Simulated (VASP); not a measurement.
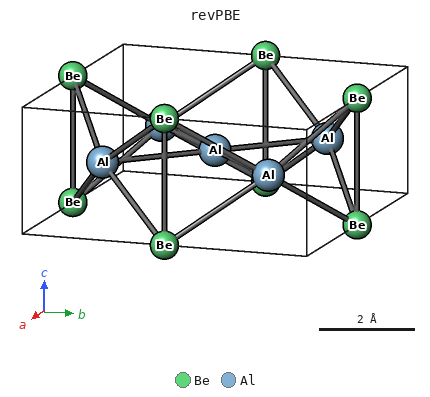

A crystal of Be$_{2}$Al$_{5}$ (a generated structure, set up in P4/mmm), relaxed (cell and atoms) with several functionals. The picture shows the result with revPBE. The picture is a ball-and-stick view of the cell of the calculation, seen slightly off an axis.

Computed with VASP 6.6.1: VASP PAW PBE potentials, recommended; VASP PAW LDA potentials, recommended (each functional with its own set). Set-up: plane-wave cutoff 600 eV; k-point mesh 3 × 3 × 7; occupations fermi-dirac; smearing width 0.05 eV; no spin polarisation.

```
 functional  volume (Å³/atom)  a (Å)  c (Å)
     revPBE            16.044  6.390  2.750
  vdW-DF-cx            15.833  6.363  2.737
 optB88-vdW            16.069  6.445  2.708
       AM05            15.460  6.316  2.713
       RPBE            16.068  6.393  2.752
     PBEsol                 ?      ?      ?
        LDA            15.168  6.275  2.696
        PBE            15.807  6.362  2.734
rev-vdW-DF2            15.823  6.365  2.734
       PW91            15.894  6.371  2.741
       BLYP            16.751  6.629  2.669
```

Q: Fill in the missing row.

A: With PBEsol the volume falls between AM05 (15.460) and PBE (15.807). The calculation gives 15.549 Å³/atom (a = 6.327 Å, c = 2.719 Å). In order of volume: LDA < AM05 < PBEsol < PBE < rev-vdW-DF2 < vdW-DF-cx < PW91 < revPBE < RPBE ≈ optB88-vdW < BLYP; the spread is 10.4 %.

Run times: 11 timed runs behind this (inputs of 7 atoms) needed 34 s to 5.1 min of wall time each (median 57 s), on one MPI rank of Intel Xeon 6975P-C (Granite Rapids). Among them: LDA cell relaxation, 34 s; revPBE cell relaxation, 44 s; AM05 cell relaxation, 53 s; PBE cell relaxation, 58 s; optB88-vdW cell relaxation, 2.2 min; vdW-DF-cx cell relaxation, 5.1 min. Each time covers all that its run computed. The hosts were shared, so the times are rough.

A closer look at the VASP input:

There is a warning in the output of some of the VASP runs behind these results:

```
Your highest band is occupied at some k-points! Unless you are
performing a calculation for an insulator or semiconductor, without
unoccupied bands, you have included TOO FEW BANDS!! Please increase
the parameter NBANDS in file INCAR to ensure that the highest band
is unoccupied at all k-points. It is always recommended to include
a few unoccupied bands to accelerate the convergence of
molecular-dynamics runs (even for insulators or semiconductors),
since the presence of unoccupied bands improves wavefunction
prediction and helps to suppress 'band-crossings'.
```

With so few bands the highest one wasn't always empty. A run without an empty band can't tell whether further states should be occupied, and if they should, its results are off.

The runs in the next table were repeated with the change shown and all else as before. The warning no longer appears. No other runs are compared here.

| run | change | quantity | first run | second run |
| --- | --- | --- | --- | --- |
| Be2Al5, vdW-DF-cx, 3×3×7 mesh | NBANDS default → 19 | relaxed volume per atom (Å³) | 15.83 | 15.83 |
| Be2Al5, BLYP, 3×3×7 mesh | NBANDS default → 19 | relaxed volume per atom (Å³) | 16.75 | 16.75 |
| Be2Al5, AM05, 3×3×7 mesh | NBANDS default → 19 | relaxed volume per atom (Å³) | 15.46 | 15.46 |
| Be2Al5, PBE, 3×3×7 mesh | NBANDS default → 19 | relaxed volume per atom (Å³) | 15.81 | 15.81 |
| Be2Al5, rev-vdW-DF2, 3×3×7 mesh | NBANDS default → 19 | relaxed volume per atom (Å³) | 15.82 | 15.82 |
| Be2Al5, PBEsol, 3×3×7 mesh | NBANDS default → 19 | relaxed volume per atom (Å³) | 15.55 | 15.55 |
| Be2Al5, PW91, 3×3×7 mesh | NBANDS default → 19 | relaxed volume per atom (Å³) | 15.89 | 15.89 |
| Be2Al5, optB88-vdW, 3×3×7 mesh | NBANDS default → 19 | relaxed volume per atom (Å³) | 16.07 | 16.07 |

The values in the table hardly move, which could only be known by checking.

All runs used VASP 6.6.1, the later ones in a build with local bug fixes. The second runs took 77 s to 27 min each on one core of an Intel Xeon, on a shared host.

The runs were launched with `mpirun -np 1 vasp_std > vasp.out`.
